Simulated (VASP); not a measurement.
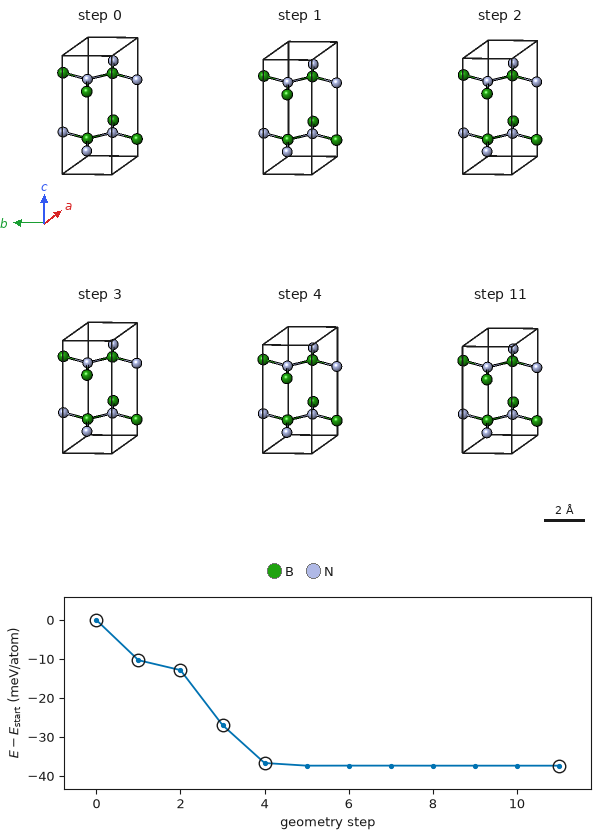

Frames of a relaxation of crystalline BN (set up in P6_3/mmc), marked on the history of the run. Style: ball-and-stick. Shown: the cell of the calculation, from a free direction.

The run lets cell and atoms move.

Method: VASP 6.6.1, Kohn-Sham DFT of a periodic cell, PBE with D3(BJ), VASP PAW PBE potentials, recommended.

Input
```
  PREC = Accurate
  ENCUT = 350
  EDIFF = 1E-7
  ISMEAR = 0
  SIGMA = 0.02
  LREAL = F
  LASPH = T
  NELM = 100
  ALGO = Fast
  ISIF = 3
  LWAVE = F
  LCHARG = F
  GGA = PE
  IVDW = 12
  IBRION = 2
  NSW = 80
  EDIFFG = -0.002
```

Launched with:
```bash
cat potpaw_PBE.64/B/POTCAR potpaw_PBE.64/N/POTCAR > POTCAR
mpirun -np 1 vasp_std > vasp.out
```

### What happens along the run?

Over 11 geometry steps the energy falls by 37.3 meV per atom. All forces vanish by symmetry, so only the cell relaxes. The pressure goes from −8.50 to 0.01 GPa. The atoms keep their places relative to the cell (all moves are under 0.005 Å). Cell: a = b 2.498 → 2.489 Å (−0.4 %), c 6.636 → 5.972 Å (−10.0 %). Volume −10.7 %. Among the contacts that change: B–N 1.442 → 1.437 Å. The space group stays P6_3/mmc (No. 194). The volume changes by over a tenth within one run on a fixed set of plane waves, so the end point should be relaxed again from the new cell. It ran on 1 thread of Intel(R) Xeon(R) 6975P-C (Granite Rapids), on a shared host. From step 0 to 1: volume −6.7 %, energy −10.3 meV per atom. From step 1 to 2: volume +2.2 %, energy −2.5 meV per atom. From step 2 to 3: volume −2.1 %, energy −14.1 meV per atom. From step 3 to 4: volume −3.0 %, energy −9.7 meV per atom. From step 4 to 11: volume −1.2 %, energy −0.7 meV per atom.

Time and hardware: the PBE+D3(BJ) cell relaxation behind this (4 atoms in its input) took 58 s of wall time on one MPI rank of Intel Xeon 6975P-C (Granite Rapids). The machine was shared with other jobs.

Checking the settings:

A setting needs another look in the VASP run above. ENCUT = 350 eV lies below the default cutoff (ENMAX) of the N potential. An incomplete basis shows most in the stress, where it acts as a false pressure (Pulay stress), and so also in a relaxed cell. The usual choice for stresses is about 1.3 times the largest ENMAX.

So the calculation was run again with this line in the INCAR, and nothing else changed:

```
ENCUT = 520
```

|  | first run | second run |
| --- | --- | --- |
| relaxed volume per atom (Å³) | 8.01 | 8.96 |
| relaxed length of the first cell vector (Å) | 2.489 | 2.507 |
| relaxed length of the third cell vector (Å) | 5.972 | 6.586 |
| gap on the k mesh (eV) | 4.20 | 4.27 |

With the change the relaxed volume per atom grows by 0.95 Å³ (12 %) and the gap rises by 0.07 eV. As far as this setting goes, the second run's values are the better ones. The other settings and the input cell are as before, and weren't tested.

Both runs used VASP 6.6.1, the later one in a build with local bug fixes that don't change this comparison. The second took 138 s on one core of an Intel Xeon 6975P-C, on a shared host.
